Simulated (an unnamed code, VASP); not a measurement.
# Cross-check of PtSe2 between VASP and the unnamed code

Wanted: the spread between two codes on one cell, functional and k mesh. The start cell is built, not measured: As first built, before any earlier steps moved the atoms: it takes the PtS2 structure with some of its atoms replaced by other elements, volume scaled by an estimate. The cell comes out of the VASP series on this material, whose earlier steps may have relaxed, scaled or displaced it; both programs get it as it stands.

Main program and level: unnamed code; plane waves, with VASP 6.6.1 beside it; relaxation of cell and atoms at RPBE.

### 1. The starting structure

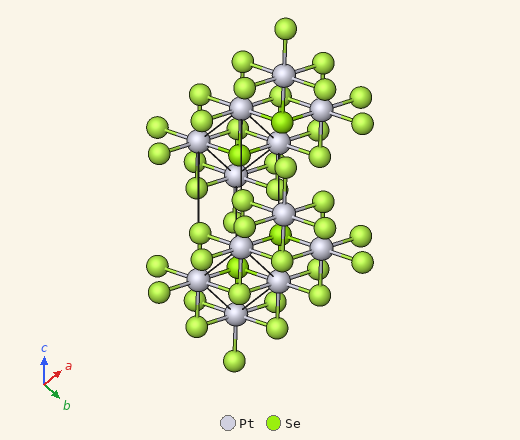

The cell as given, from a free direction (platinum light grey, selenium green). 2×1×1 cells are drawn. Some periodic images of atoms are drawn too.

Structure file:

```
Pt Se
1.0
     3.77908    0.00000    0.00000
    -1.88954    3.27278    0.00000
     0.00000    0.00000    7.44474
Pt Se
1 2
Direct
  0.00000 0.00000 0.00000
  0.33333 0.66667 0.17558
  0.66667 0.33333 0.82442
```

### 2. VASP: relaxation of cell and atoms, RPBE

The relaxed volume is the usual yardstick between codes: its relative difference is about their pressure difference at one cell divided by the bulk modulus.

Lines of VASP's logs that name or quote its potential files are left out.

Input file INCAR:

```
SYSTEM = PtSe2
PREC = Accurate
ENCUT = 400
EDIFF = 1E-06
NELM = 100
ISMEAR = 0
SIGMA = 0.05
LREAL = .FALSE.
ALGO = Normal
GGA = RP
NBANDS = 17
LORBIT = 11
LWAVE = .FALSE.
LCHARG = .FALSE.
IBRION = 2
NSW = 60
ISIF = 3
EDIFFG = -0.01
```

Input file POSCAR:

```
PtSe2
1.0
    3.7790759213      0.0000000000      0.0000000000
   -1.8895379607      3.2727755983      0.0000000000
    0.0000000000      0.0000000000      7.4447381518
Pt Se
1 2
Direct
    0.0000000000      0.0000000000      0.0000000000
    0.3333333300      0.6666666700      0.1755799953
    0.6666666700      0.3333333300      0.8244200047
```

Input file KPOINTS:

```
Automatic mesh
0
Gamma
6 6 3
0 0 0
```

PAW data sets: Pt and Se (PBE family, release 64).

Launch:

```sh
mpirun -np 1 vasp_std
```

Some long numbers in the logs are rounded to 6 decimals here.

The program printed:

```text
[banner, memory and clock lines left out]
running    1 mpi-ranks, on    1 nodes
 distrk:  each k-point on    1 cores,    1 groups
 distr:  one band on    1 cores,    1 groups

 POSCAR found type information on POSCAR PtSe
 POSCAR found :  2 types and       3 ions
|                                                                             |
|               ----> ADVICE to this user running VASP <----                  |
|                                                                             |
|     You enforced a specific xc type in the INCAR file but a different       |
|     [... a line on the potential file left out ...]
|     I HOPE YOU KNOW WHAT YOU ARE DOING!                                     |
|                                                                             |

 LDA part: xc-table for (Slater+PW92), standard interpolation
 POSCAR, INCAR and KPOINTS ok, starting setup
 FFT: planning ... GRIDC
 FFT: planning ... GRID_SOFT
 FFT: planning ... GRID
 WAVECAR not read
 entering main loop
       N       E                     dE             d eps       ncg     rms          rms(c)
DAV:   1     0.105105156746E+03    0.10511E+03   -0.81226E+03   586   0.866E+02
DAV:   2    -0.829091480097E+01   -0.11340E+03   -0.11012E+03   737   0.187E+02
DAV:   3    -0.138256875215E+02   -0.55348E+01   -0.55051E+01   738   0.446E+01
DAV:   4    -0.138816671836E+02   -0.55980E-01   -0.55960E-01   737   0.482E+00
DAV:   5    -0.138826430065E+02   -0.97582E-03   -0.97570E-03   760   0.600E-01    0.114E+01
DAV:   6    -0.133062338608E+02    0.57641E+00   -0.43197E+00   591   0.193E+01    0.667E+00
DAV:   7    -0.131055460254E+02    0.20069E+00   -0.88883E-01   595   0.922E+00    0.337E+00
DAV:   8    -0.130940858306E+02    0.11460E-01   -0.64084E-02   690   0.171E+00    0.741E-01
DAV:   9    -0.130910438396E+02    0.30420E-02   -0.11250E-02   678   0.103E+00    0.201E-01
DAV:  10    -0.130914225555E+02   -0.37872E-03   -0.26616E-03   680   0.301E-01    0.658E-02
DAV:  11    -0.130914306062E+02   -0.80507E-05   -0.90038E-05   679   0.825E-02    0.354E-02
DAV:  12    -0.130914325133E+02   -0.19072E-05   -0.46360E-05   630   0.526E-02    0.440E-03
DAV:  13    -0.130914331068E+02   -0.59348E-06   -0.37494E-06   709   0.126E-02
   1 F= -.13091433E+02 E0= -.13091433E+02  d E =-.130914E+02
[... from here on, the cycles between the ionic steps are left out ...]
   2 F= -.13091435E+02 E0= -.13091435E+02  d E =-.197058E-05
   3 F= -.13091443E+02 E0= -.13091443E+02  d E =-.102869E-04
   4 F= -.13091444E+02 E0= -.13091444E+02  d E =-.103949E-04
   5 F= -.13091441E+02 E0= -.13091441E+02  d E =-.754674E-05
   6 F= -.13091443E+02 E0= -.13091443E+02  d E =-.965320E-05
   7 F= -.13091443E+02 E0= -.13091443E+02  d E =-.996069E-05
   8 F= -.13091465E+02 E0= -.13091465E+02  d E =-.220712E-04
   9 F= -.13091528E+02 E0= -.13091528E+02  d E =-.846629E-04
 curvature:  -4.75 expect dE=-0.121E-03 dE for cont linesearch -0.622E-04
 ZBRENT: increasing intervall
 opt :   9.2164  next Energy=   -13.091642 (dE=-0.199E-03)
 bond charge predicted
       N       E                     dE             d eps       ncg     rms          rms(c)
DAV:   1    -0.130939722868E+02   -0.24443E-02   -0.94788E-02   586   0.201E+00    0.295E-01
DAV:   2    -0.130922336706E+02    0.17386E-02   -0.10575E-02   580   0.978E-01    0.143E-01
DAV:   3    -0.130918003797E+02    0.43329E-03   -0.75225E-04   628   0.282E-01    0.551E-02
DAV:   4    -0.130916540515E+02    0.14633E-03   -0.70287E-04   656   0.134E-01    0.272E-02
DAV:   5    -0.130916480045E+02    0.60470E-05   -0.24834E-05   623   0.345E-02    0.165E-02
DAV:   6    -0.130916412372E+02    0.67673E-05   -0.12170E-05   646   0.245E-02    0.418E-03
DAV:   7    -0.130916401031E+02    0.11342E-05   -0.12888E-06   549   0.936E-03    0.163E-03
DAV:   8    -0.130916398829E+02    0.22017E-06   -0.44925E-07   463   0.519E-03
  10 F= -.13091640E+02 E0= -.13091640E+02  d E =-.196815E-03
 curvature:  -8.72 expect dE=-0.202E-03 dE for cont linesearch -0.857E-04
 trial: gam=-0.01326 g(F)=  0.836E-05 g(S)=  0.148E-04 ort = 0.197E-04 (trialstep = 0.258E+01)
 search vector abs. value=  0.226E-04
 reached required accuracy - stopping structural energy minimisation
```

Parts of OUTCAR (step 2):

```text
ion  position               nearest neighbor table
   1  0.000  0.000  0.000-   2 2.54   3 2.54   3 2.54   2 2.54   3 2.54   2 2.54
   2  0.333  0.667  0.176-   1 2.54   1 2.54   1 2.54
   3  0.667  0.333  0.824-   1 2.54   1 2.54   1 2.54

  LATTYP: Found a hexagonal cell.
 ALAT       =     3.7790759213
 C/A-ratio  =     1.9699890415

 Subroutine GETGRP returns: Found 12 space group operations
 (whereof 12 operations were pure point group operations)

The static configuration has the point symmetry D_3d.

 Found     17 irreducible k-points:

   k-points           NKPTS =     17   k-points in BZ     NKDIM =     17   number of bands    NBANDS=     17

   dimension x,y,z NGX =    28 NGY =   28 NGZ =   50
   dimension x,y,z NGXF=    56 NGYF=   56 NGZF=  100

   ENCUT  =  400.0 eV  29.40 Ry    5.42 a.u.   6.16  6.16 12.14*2*pi/ulx,y,z

   NELECT =      22.0000    total number of electrons

 k-points in reciprocal lattice and weights: Automatic mesh
   0.00000000  0.00000000  0.00000000       0.009
   0.16666667  0.00000000  0.00000000       0.056
   0.33333333 -0.00000000  0.00000000       0.056
   0.50000000  0.00000000  0.00000000       0.028
   0.16666667  0.16666667  0.00000000       0.056
   0.33333333  0.16666667  0.00000000       0.111
   0.33333333  0.33333333  0.00000000       0.019
   0.00000000  0.00000000  0.33333333       0.019
   0.16666667  0.00000000  0.33333333       0.056
[...]
-0.16666667  0.50000000  0.33333333       0.111
   0.33333333  0.33333333  0.33333333       0.037

 average (electrostatic) potential at core
       1 -72.4451       2 -56.5185       3 -56.5185

 E-fermi :   1.9814

 k-point     1 :       0.0000    0.0000    0.0000
  band No.  band energies     occupation
    ...
      7      -1.0526      2.00000
      8       0.4399      2.00000
      9       1.3598      2.00000
     10       1.6039      2.00000
     11       1.6039      2.00000
     12       4.4892      0.00000
     13       4.4892      0.00000
     14       5.9750      0.00000
     15       7.2272      0.00000
     16       9.5868      0.00000
    ...

 k-point     2 :       0.1667    0.0000    0.0000
  band No.  band energies     occupation
    ...
      7      -1.2185      2.00000
      8      -0.2232      2.00000
      9       1.3978      2.00000
     10       1.5297      2.00000
     11       1.6754      2.00000
     12       3.3014      0.00000
     13       4.2063      0.00000
     14       7.0355      0.00000
     15       7.9207      0.00000
     16       9.0167      0.00000
    ...

 k-point     3 :       0.3333   -0.0000    0.0000
  band No.  band energies     occupation
    ...
      7      -1.1754      2.00000
      8      -0.5273      2.00000
      9       0.3493      2.00000
     10       0.7880      2.00000
     11       1.1215      2.00000
     12       3.4361      0.00000
     13       4.1789      0.00000
     14       6.7467      0.00000
     15       8.2682      0.00000
     16       9.3654      0.00000
    ...

  Total       -0.0195500     -0.0195500      0.0124314      0.0000000     -0.0000000     -0.0000000
  in kB       -0.3381683     -0.3381682      0.2150325      0.0000000     -0.0000000     -0.0000000
  external PRESSURE =      -0.1537680 kB  Pullay stress =       0.0000000 kB

  energy-cutoff  :      400.00
  volume of cell :       92.62
      direct lattice vectors                 reciprocal lattice vectors
     3.780539977 -0.000000000  0.000000000     0.264512479  0.152716358 -0.000000000
    -1.890269989  3.274043508 -0.000000000     0.000000000  0.305432716 -0.000000000
     0.000000000  0.000000000  7.483198664    -0.000000000  0.000000000  0.133632694

 POSITION                                       TOTAL-FORCE (eV/Angst)
 -----------------------------------------------------------------------------------
      3.78054     -0.00000      7.48320         0.000000      0.000000      0.000000
     -0.00000      2.18270      1.30697        -0.000000      0.000000     -0.009310
      1.89027      1.09135      6.17622         0.000000     -0.000000      0.009310
 -----------------------------------------------------------------------------------
    total drift:                                0.000000      0.000000      0.000000

  FREE ENERGIE OF THE ION-ELECTRON SYSTEM (eV)
  ---------------------------------------------------
  free  energy   TOTEN  =       -13.0916398829 eV

  energy  without entropy=      -13.0916398829  energy(sigma->0) =      -13.09163988

 reached required accuracy - stopping structural energy minimisation

 total charge
# of ion       s       p       d       tot
------------------------------------------
    1        0.661   0.661   7.972   9.294
    2        1.476   2.238   0.052   3.766
    3        1.476   2.238   0.052   3.766
--------------------------------------------------
tot          3.614   5.137   8.076  16.826

[... 3 further parts left out ...]
```

CONTCAR:

```
PtSe2
   1.00000000000000
     3.7805399773517481   -0.0000000000000220    0.0000000000000003
    -1.8902699887259125    3.2740435078566623   -0.0000000000000002
     0.0000000000000001    0.0000000000000000    7.4831986639691532
  Pt              Se
     1     2
Direct
     1.0000000000000000    0.0000000000000000    1.0000000000000000
     0.3333333300000021    0.6666666699999979    0.1746544516984830
     0.6666666699999979    0.3333333300000021    0.8253455483015170
```

### A fault in the set-up: LASPH was left off

The input of VASP's cell relaxation in step 2 doesn't set LASPH, which is off by default. Inside the PAW spheres, exchange and correlation then miss part of what the density's non-spherical shape contributes. That usually matters most for d and f shells, such as those of Pt, and VASP doesn't warn of it.

The rerun turns LASPH on. Its thresholds are tighter too, and the first input is also run with tightened thresholds, to tell their effect from the setting's. Changes to INCAR:

```diff
-EDIFF = 1E-06
+EDIFF = 1E-08
-NELM = 100
+NELM = 300
-NSW = 60
+NSW = 200
-EDIFFG = -0.01
+EDIFFG = -0.0035
+KPAR = 2
+LASPH = .TRUE.
```

KPAR shares the k points among the ranks. Started by `mpirun -np 2 vasp_std`, it ends with:

```text
DAV:   5    -0.131106706450E+02    0.51942E-07   -0.27809E-08   602   0.981E-04    0.345E-04
DAV:   6    -0.131106706196E+02    0.25384E-07   -0.80983E-09   506   0.534E-04    0.824E-05
DAV:   7    -0.131106706122E+02    0.74117E-08   -0.19715E-09   549   0.260E-04
  20 F= -.13110671E+02 E0= -.13110671E+02  d E =-.187745E-05
 trial-energy change:   -0.000002  1 .order   -0.000002   -0.000003   -0.000002
 step:   1.1329(harm=  1.1329)  dis= 0.00042  next Energy=   -13.110672 (dE=-0.324E-05)
 reached required accuracy - stopping structural energy minimisation
```

The runs side by side:

| run | LASPH | volume (Å³/atom) | lattice constant a (Å) | lattice constant c (Å) |
| --- | --- | --- | --- | --- |
| first run | off | 30.875 | 3.781 | 7.483 |
| tighter thresholds | off | 31.511 | 3.780 | 7.641 |
| rerun | on | 31.392 | 3.780 | 7.613 |

The first run was on 1 MPI rank of Intel Xeon 6975P-C (Granite Rapids), shared host. The new runs used another build of VASP 6.6.1, on 2 MPI ranks of AMD EPYC (Zen 3) in a virtual machine, shared host.

The volume goes from 30.875 to 31.392 Å³/atom (+1.7 %) and the lattice constant c goes from 7.483 to 7.613 Å (+1.7 %). The second row already has most of that change, so it comes mainly from how the first run was converged. The new values replace the first ones. The other numbers above are still those of the first settings.

(Part 1 of 2 ends here.)

[Lines on the potential files, build, host, timing and source positions are cut from VASP's logs without a mark.]

[Logs are printed without paths, hosts, clocks, repeated set-up lines and the standing remarks that a program may print on its own settings, such as how far it seeks lower states.]

[Hosts, paths, dates, database ids (printed as entryN), source tags and the programs' standing remarks are cut or masked in the printed files.]
